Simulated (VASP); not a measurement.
**Ga4P3N: geometry relaxation (part 3 of 4)**

The same run, continued: Ga4P3N (8 atoms in the cell); Kohn-Sham DFT of a periodic cell, LDA, VASP PAW LDA potentials, recommended, no spin polarisation (VASP 6.6.1); cutoff 300 eV, 4×4×2 k-mesh, Gaussian smearing of 0.02 eV. 

Geometry of the input (Å; fractional positions):
```
-2.6077  2.6077  0.0000
-2.6077  -5.2155  2.6077
2.6077  2.6077  5.2155
Ga 0.0000  0.0000  0.0000
Ga 0.7500  0.5000  0.2500
Ga 0.5000  -0.0000  0.5000
Ga 0.2500  0.5000  0.7500
N  0.5625  0.1250  0.1875
P  0.3125  0.6250  0.4375
P  0.0625  0.1250  0.6875
P  0.8125  0.6250  0.9375
```

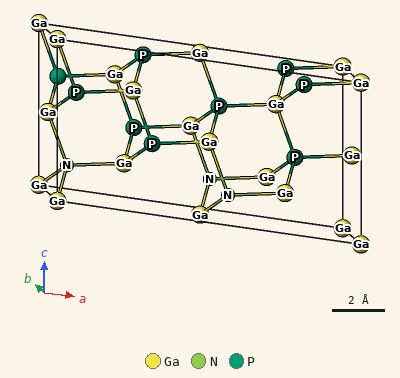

**Figure 1.** The structure as given in the input (ball-and-stick view of the cell 2 times as large as that of the calculation, set on its symmetry axes, seen slightly off an axis).

### Parts of OUTCAR, continued
```
  FORCE on cell =-STRESS in cart. coord.  units (eV):
  Direction    XX          YY          ZZ          XY          YZ          ZX
  --------------------------------------------------------------------------------------
  -------------------------------------------------------------------------------------
  Total        3.8196840      3.8196840      3.8719944      1.0484601      0.3032186      0.3032186
  in kB       47.0013795     47.0013795     47.6450617     12.9013481      3.7311184      3.7311186
  external PRESSURE =      47.2159402 kB  Pullay stress =       0.0000000 kB

 VOLUME and BASIS-vectors are now :
 -----------------------------------------------------------------------------
  energy-cutoff  :      300.00
  volume of cell :      130.20
      direct lattice vectors                 reciprocal lattice vectors
    -2.559353596  2.559353596  0.000000000    -0.244855655  0.145868004  0.049598371
    -2.508290257 -5.067643853  2.521011010    -0.098987651 -0.098987651  0.099196743
     2.523274705  2.523274705  5.035912031     0.049553875  0.049553875  0.148915214

 POSITION                                       TOTAL-FORCE (eV/Angst)
 -----------------------------------------------------------------------------------
      0.00418      0.00418      0.25144         0.151375      0.151375     -0.131634
     -2.42094      0.13842      2.39654         0.386960      0.386960     -0.103232
     -0.14194      2.41741      2.39120        -0.183256     -0.183256     -0.215400
     -0.00576     -0.00576      5.03862        -0.383691     -0.383691      0.546535
     -1.28035      1.27900      1.26472         0.005546      0.005546      0.017934
     -1.25731     -1.25731      3.76060        -0.432542     -0.432542     -0.922825
      1.24796      1.24796      3.77830         0.684335      0.684335     -0.389404
     -1.27218      1.28717      6.30577        -0.228728     -0.228728      1.198027
 -----------------------------------------------------------------------------------
    total drift:                                0.002027      0.001800      0.003274

  FREE ENERGIE OF THE ION-ELECTRON SYSTEM (eV)
  ---------------------------------------------------
  free  energy   TOTEN  =       -43.9732683533 eV

  energy  without entropy=      -43.9732621542  energy(sigma->0) =      -43.97326525

[... ionic steps 4 to 18 ...]

--------------------------------------- Ionic step       19  -------------------------------------------

 number of electron      71.9999948 magnetization

------------------------ aborting loop because EDIFF is reached ----------------------------------------

  FORCE on cell =-STRESS in cart. coord.  units (eV):
  Direction    XX          YY          ZZ          XY          YZ          ZX
  --------------------------------------------------------------------------------------
  -------------------------------------------------------------------------------------
  Total       -0.0129914     -0.0129914     -0.0324296     -0.0034252      0.0012291      0.0012291
  in kB       -0.1549582     -0.1549582     -0.3868135     -0.0408551      0.0146601      0.0146607
  external PRESSURE =      -0.2322433 kB  Pullay stress =       0.0000000 kB

 VOLUME and BASIS-vectors are now :
 -----------------------------------------------------------------------------
  energy-cutoff  :      300.00
  volume of cell :      134.32
      direct lattice vectors                 reciprocal lattice vectors
    -2.570678020  2.570678020 -0.000000000    -0.243246569  0.145755862  0.049209680
    -2.562363731 -5.133041751  2.537808472    -0.097490706 -0.097490706  0.098419359
     2.571304635  2.571304635  5.094085307     0.048568629  0.048568629  0.147274824

 POSITION                                       TOTAL-FORCE (eV/Angst)
 -----------------------------------------------------------------------------------
      0.00569      0.00569      0.25448        -0.002937     -0.002937     -0.000993
     -2.38753      0.18315      2.37491         0.003509      0.003509      0.009727
     -0.13135      2.43933      2.39519        -0.003689     -0.003689     -0.005863
     -0.05487     -0.05487      5.13071        -0.001016     -0.001016      0.000305
     -1.26949      1.30119      1.26387        -0.002064     -0.002064     -0.005787
     -1.29266     -1.29266      3.72195        -0.002374     -0.002374     -0.001671
      1.28092      1.28092      3.82892         0.001526      0.001526      0.010801
     -1.26894      1.30174      6.47732         0.007046      0.007046     -0.006520
 -----------------------------------------------------------------------------------
    total drift:                               -0.001828     -0.001683     -0.002649

  FREE ENERGIE OF THE ION-ELECTRON SYSTEM (eV)
  ---------------------------------------------------
  free  energy   TOTEN  =       -44.1996666947 eV

  energy  without entropy=      -44.1993357666  energy(sigma->0) =      -44.19950123

--------------------------------------- Ionic step       20  -------------------------------------------

 number of electron      71.9999948 magnetization

------------------------ aborting loop because EDIFF is reached ----------------------------------------

  FORCE on cell =-STRESS in cart. coord.  units (eV):
  Direction    XX          YY          ZZ          XY          YZ          ZX
  --------------------------------------------------------------------------------------
  -------------------------------------------------------------------------------------
  Total       -0.0038781     -0.0038781     -0.0188848     -0.0000700      0.0021831      0.0021831
  in kB       -0.0462576     -0.0462576     -0.2252567     -0.0008353      0.0260401      0.0260401
  external PRESSURE =      -0.1059239 kB  Pullay stress =       0.0000000 kB

 VOLUME and BASIS-vectors are now :
 -----------------------------------------------------------------------------
  energy-cutoff  :      300.00
  volume of cell :      134.32
      direct lattice vectors                 reciprocal lattice vectors
    -2.570642243  2.570642243 -0.000000000    -0.243249326  0.145758519  0.049209764
    -2.562380039 -5.133022281  2.537799380    -0.097490807 -0.097490807  0.098419529
     2.571315573  2.571315573  5.094103426     0.048568332  0.048568332  0.147274391

 POSITION                                       TOTAL-FORCE (eV/Angst)
 -----------------------------------------------------------------------------------
      0.00568      0.00568      0.25448        -0.001985     -0.001985     -0.002380
     -2.38752      0.18312      2.37490         0.004817      0.004817      0.010203
     -0.13133      2.43931      2.39518        -0.003529     -0.003529     -0.003771
     -0.05485     -0.05485      5.13070        -0.002004     -0.002004      0.000771
     -1.26946      1.30118      1.26389        -0.002566     -0.002566     -0.006542
     -1.29265     -1.29265      3.72196        -0.002944     -0.002944     -0.001937
      1.28093      1.28093      3.82894         0.001413      0.001413      0.010074
     -1.26891      1.30173      6.47733         0.006799      0.006799     -0.006418
 -----------------------------------------------------------------------------------
    total drift:                                0.000576      0.000720      0.000860

  FREE ENERGIE OF THE ION-ELECTRON SYSTEM (eV)
  ---------------------------------------------------
  free  energy   TOTEN  =       -44.1996665869 eV

  energy  without entropy=      -44.1993376094  energy(sigma->0) =      -44.19950210

--------------------------------------- Ionic step       21  -------------------------------------------

 number of electron      71.9999948 magnetization

 Free energy of the ion-electron system (eV)
  ---------------------------------------------------
  ext. energy  EPLUGINS =         0.00000000
  ---------------------------------------------------
  free energy    TOTEN  =       -44.19968579 eV

  energy without entropy =      -44.19933653  energy(sigma->0) =      -44.19951116

 E-fermi :   5.7378     XC(G=0): -10.8524

 val. band max:        5.7210297843   @ k =   0.0000   0.0000   0.0000
 cond. band min:       5.7545608418   @ k =   0.0000   0.0000   0.0000
 fundamental gap:      0.0335310574
 Fermi energy:         5.7377953131

 k-point     1 :       0.0000    0.0000    0.0000
  band No.  band energies     occupation
      1     -10.5750      2.00000
      2      -9.5459      2.00000
      3      -9.4477      2.00000
      4      -9.4124      2.00000
      5      -9.3901      2.00000
      6      -9.3547      2.00000
      7      -9.3391      2.00000
      8      -9.2675      2.00000
      9      -9.2460      2.00000
     10      -9.2223      2.00000
     11      -9.1923      2.00000
     12      -9.1699      2.00000
     13      -9.1505      2.00000
     14      -9.1486      2.00000
     15      -9.1237      2.00000
     16      -9.0973      2.00000
     17      -9.0728      2.00000
     18      -9.0318      2.00000
     19      -9.0198      2.00000
     20      -8.9962      2.00000
     21      -8.5417      2.00000
     22      -6.5864      2.00000
     23      -4.9820      2.00000
     24      -4.7592      2.00000
     25      -1.9305      2.00000
     26      -1.2186      2.00000
     27      -0.8322      2.00000
     28       1.6792      2.00000
     29       1.8757      2.00000
     30       1.9935      2.00000
     31       3.5955      2.00000
     32       3.8302      2.00000
     33       4.5702      2.00000
     34       5.0326      2.00000
     35       5.6263      2.00000
     36       5.7210      1.76418
     37       5.7546      0.23582
     38       8.1553      0.00000
     39       8.4831      0.00000
     40       8.7564      0.00000
     41       9.9567      0.00000
     42      10.1319      0.00000
     43      10.2635      0.00000

 k-point     2 :       0.2500   -0.0000    0.0000
  band No.  band energies     occupation
      1     -10.5162      2.00000
      2      -9.5377      2.00000
      3      -9.4532      2.00000
      4      -9.3970      2.00000
      5      -9.3718      2.00000
      6      -9.3504      2.00000
      7      -9.3357      2.00000
      8      -9.2897      2.00000
      9      -9.2395      2.00000
     10      -9.2168      2.00000
     11      -9.1855      2.00000
     12      -9.1818      2.00000
     13      -9.1618      2.00000
     14      -9.1229      2.00000
     15      -9.1188      2.00000
     16      -9.1002      2.00000
     17      -9.0592      2.00000
     18      -9.0494      2.00000
     19      -9.0166      2.00000
     20      -9.0090      2.00000
     21      -8.1986      2.00000
     22      -6.2013      2.00000
     23      -4.6616      2.00000
     24      -4.3682      2.00000
     25      -1.3949      2.00000
     26      -1.2187      2.00000
     27      -1.0367      2.00000
     28       0.6778      2.00000
     29       1.2679      2.00000
     30       1.8355      2.00000
     31       2.4265      2.00000
     32       2.6092      2.00000
     33       3.0807      2.00000
     34       3.4494      2.00000
     35       4.1845      2.00000
     36       4.8185      2.00000
     37       7.5672      0.00000
     38       8.6791      0.00000
     39       9.2849      0.00000
     40       9.5653      0.00000
     41       9.8284      0.00000
     42      10.3229      0.00000
     43      10.6392      0.00000

 k-point     3 :       0.5000   -0.0000    0.0000
  band No.  band energies     occupation
      1     -10.4718      2.00000
      2      -9.5324      2.00000
      3      -9.4451      2.00000
      4      -9.3807      2.00000
      5      -9.3800      2.00000
      6      -9.3483      2.00000
      7      -9.3367      2.00000
      8      -9.2983      2.00000
      9      -9.2395      2.00000
     10      -9.2189      2.00000
     11      -9.2013      2.00000
     12      -9.1663      2.00000
     13      -9.1462      2.00000
     14      -9.1190      2.00000
     15      -9.1135      2.00000
     16      -9.0841      2.00000
     17      -9.0671      2.00000
     18      -9.0464      2.00000
     19      -9.0231      2.00000
     20      -9.0046      2.00000
     21      -7.7576      2.00000
     22      -5.3127      2.00000
     23      -4.7237      2.00000
     24      -4.1293      2.00000
     25      -1.5130      2.00000
     26      -1.1817      2.00000
     27      -0.7237      2.00000
     28      -0.3995      2.00000
     29       1.0287      2.00000
     30       1.1346      2.00000
     31       2.0453      2.00000
     32       2.1433      2.00000
     33       2.2636      2.00000
     34       2.6152      2.00000
     35       3.2688      2.00000
     36       3.8848      2.00000
     37       8.5037      0.00000
     38       8.7227      0.00000
     39       8.9513      0.00000
     40       9.3485      0.00000
     41       9.6613      0.00000
     42      10.0390      0.00000
     43      10.6755      0.00000

 k-point     4 :       0.0000    0.2500    0.0000
  band No.  band energies     occupation
      1     -10.5682      2.00000
      2      -9.5460      2.00000
      3      -9.4475      2.00000
      4      -9.4139      2.00000
      5      -9.3882      2.00000
      6      -9.3647      2.00000
      7      -9.3398      2.00000
      8      -9.2620      2.00000
      9      -9.2456      2.00000
     10      -9.2241      2.00000
     11      -9.1865      2.00000
     12      -9.1692      2.00000
     13      -9.1530      2.00000
     14      -9.1470      2.00000
     15      -9.1276      2.00000
     16      -9.0931      2.00000
     17      -9.0669      2.00000
     18      -9.0322      2.00000
     19      -9.0208      2.00000
     20      -8.9958      2.00000
     21      -8.4434      2.00000
     22      -6.7155      2.00000
     23      -5.3750      2.00000
     24      -4.5793      2.00000
     25      -1.6461      2.00000
     26      -1.2082      2.00000
     27      -0.8610      2.00000
     28       1.7552      2.00000
     29       1.8851      2.00000
     30       3.0568      2.00000
     31       3.4767      2.00000
     32       3.7067      2.00000
     33       3.9248      2.00000
     34       4.7774      2.00000
     35       5.4825      2.00000
     36       5.5775      2.00000
     37       6.2810      0.00000
     38       7.7594      0.00000
     39       8.4530      0.00000
     40       8.7081      0.00000
     41       9.0097      0.00000
     42       9.7517      0.00000
     43      10.3784      0.00000

 k-point     5 :       0.2500    0.2500    0.0000
  band No.  band energies     occupation
      1     -10.5110      2.00000
      2      -9.5387      2.00000
      3      -9.4560      2.00000
      4      -9.3977      2.00000
      5      -9.3653      2.00000
      6      -9.3543      2.00000
      7      -9.3280      2.00000
      8      -9.3014      2.00000
      9      -9.2383      2.00000
     10      -9.2178      2.00000
     11      -9.1836      2.00000
     12      -9.1774      2.00000
     13      -9.1535      2.00000
     14      -9.1301      2.00000
     15      -9.1209      2.00000
     16      -9.0963      2.00000
     17      -9.0567      2.00000
     18      -9.0494      2.00000
     19      -9.0160      2.00000
     20      -9.0092      2.00000
     21      -8.0973      2.00000
     22      -6.2689      2.00000
     23      -5.1162      2.00000
     24      -4.2881      2.00000
     25      -1.4861      2.00000
     26      -1.3153      2.00000
     27      -0.1340      2.00000
     28       0.7620      2.00000
     29       1.4757      2.00000
     30       1.8134      2.00000
     31       2.2319      2.00000
     32       2.7257      2.00000
     33       3.2651      2.00000
     34       3.5980      2.00000
     35       3.8208      2.00000
     36       4.4678      2.00000
     37       7.4840      0.00000
     38       8.3086      0.00000
     39       8.9001      0.00000
     40       9.2225      0.00000
     41       9.7165      0.00000
     42      10.3185      0.00000
     43      10.6904      0.00000

 [... the levels of 8 k-points are left out ...]

 k-point    14 :       0.0000    0.5000    0.5000
  band No.  band energies     occupation
      1     -10.5531      2.00000
      2      -9.5374      2.00000
      3      -9.4427      2.00000
      4      -9.4130      2.00000
      5      -9.4051      2.00000
      6      -9.3532      2.00000
      7      -9.3351      2.00000
      8      -9.2620      2.00000
      9      -9.2516      2.00000
     10      -9.2148      2.00000
     11      -9.1731      2.00000
     12      -9.1691      2.00000
     13      -9.1618      2.00000
     14      -9.1434      2.00000
     15      -9.1388      2.00000
     16      -9.1023      2.00000
     17      -9.0563      2.00000
     18      -9.0347      2.00000
     19      -9.0280      2.00000
     20      -8.9984      2.00000
     21      -8.2328      2.00000
     22      -6.4006      2.00000
     23      -5.9123      2.00000
     24      -5.7047      2.00000
     25      -0.5392      2.00000
     26       0.2883      2.00000
     27       0.5255      2.00000
     28       0.9762      2.00000
     29       1.9700      2.00000
     30       2.3738      2.00000
     31       2.9314      2.00000
     32       3.3019      2.00000
     33       3.4006      2.00000
     34       3.7936      2.00000
     35       4.5536      2.00000
     36       5.3276      2.00000
     37       7.1492      0.00000
     38       8.2823      0.00000
     39       8.4685      0.00000
     40       8.7388      0.00000
     41       9.3601      0.00000
     42       9.5606      0.00000
     43      10.2916      0.00000

------------------------ aborting loop because EDIFF is reached ----------------------------------------

  FORCE on cell =-STRESS in cart. coord.  units (eV):
  Direction    XX          YY          ZZ          XY          YZ          ZX
  --------------------------------------------------------------------------------------
  -------------------------------------------------------------------------------------
  Total        0.0259139      0.0259139      0.0082681     -0.0084965      0.0005321      0.0005321
  in kB        0.3091242      0.3091242      0.0986298     -0.1013533      0.0063469      0.0063470
  external PRESSURE =       0.2389594 kB  Pullay stress =       0.0000000 kB

 VOLUME and BASIS-vectors are now :
 -----------------------------------------------------------------------------
  energy-cutoff  :      300.00
  volume of cell :      134.31
      direct lattice vectors                 reciprocal lattice vectors
    -2.570830044  2.570830044 -0.000000000    -0.243236573  0.145742855  0.049216040
    -2.562172510 -5.133002554  2.537473231    -0.097493718 -0.097493718  0.098432081
     2.571246076  2.571246076  5.093468274     0.048569597  0.048569597  0.147292805

 POSITION                                       TOTAL-FORCE (eV/Angst)
 -----------------------------------------------------------------------------------
      0.00566      0.00566      0.25428         0.000417      0.000417     -0.003251
     -2.38727      0.18356      2.37514         0.000423      0.000423      0.003361
     -0.13161      2.43922      2.39483        -0.002656     -0.002656     -0.002270
     -0.05501     -0.05501      5.13022        -0.000942     -0.000942     -0.001856
     -1.26972      1.30111      1.26331         0.000433      0.000433     -0.001672
     -1.29281     -1.29281      3.72134        -0.000859     -0.000859      0.002256
      1.28095      1.28095      3.82884        -0.000876     -0.000876      0.003389
     -1.26865      1.30218      6.47622         0.004060      0.004060      0.000044
 -----------------------------------------------------------------------------------
    total drift:                                0.000242      0.000390     -0.000384

  FREE ENERGIE OF THE ION-ELECTRON SYSTEM (eV)
  ---------------------------------------------------
  free  energy   TOTEN  =       -44.1996857910 eV

  energy  without entropy=      -44.1993365275  energy(sigma->0) =      -44.19951116

 reached required accuracy - stopping structural energy minimisation
```

(Continued in part 4 of 4.)

Time and hardware: the LDA cell relaxation behind this (8 atoms in its input) took 3.8 min (wall time) on 2 MPI ranks of AMD EPYC 7R13 (Zen 3). Command: `mpirun -np 2 vasp_std > vasp.out`. The host was shared with other jobs, which can slow a run.

Follow-up:

There is a fault in the input of the VASP run above. ENCUT = 300 eV lies below the default cutoff (ENMAX) of the N potential. An incomplete basis shows most in the stress, where it acts as a false pressure (Pulay stress), and so also in a relaxed cell. The usual choice for stresses is about 1.3 times the largest ENMAX.

So the calculation was run again with this line in the INCAR, all else as before:

```
ENCUT = 520
```

|  | first run | second run |
| --- | --- | --- |
| relaxed volume per atom (Å³) | 16.79 | 17.23 |
| relaxed length of the first cell vector (Å) | 3.636 | 3.666 |
| relaxed length of the second cell vector (Å) | 6.273 | 6.325 |
| relaxed length of the third cell vector (Å) | 6.258 | 6.317 |

With the change the relaxed volume per atom grows by 0.44 Å³ (2.6 %). As far as this setting goes, the second run's values are the better ones. The other settings and the input cell are as before, and weren't tested.

Both runs used VASP 6.6.1, the later one in a build with local bug fixes that don't change this comparison. The second took 9.8 min on one core of an Intel Xeon 6975P-C, on a shared host.
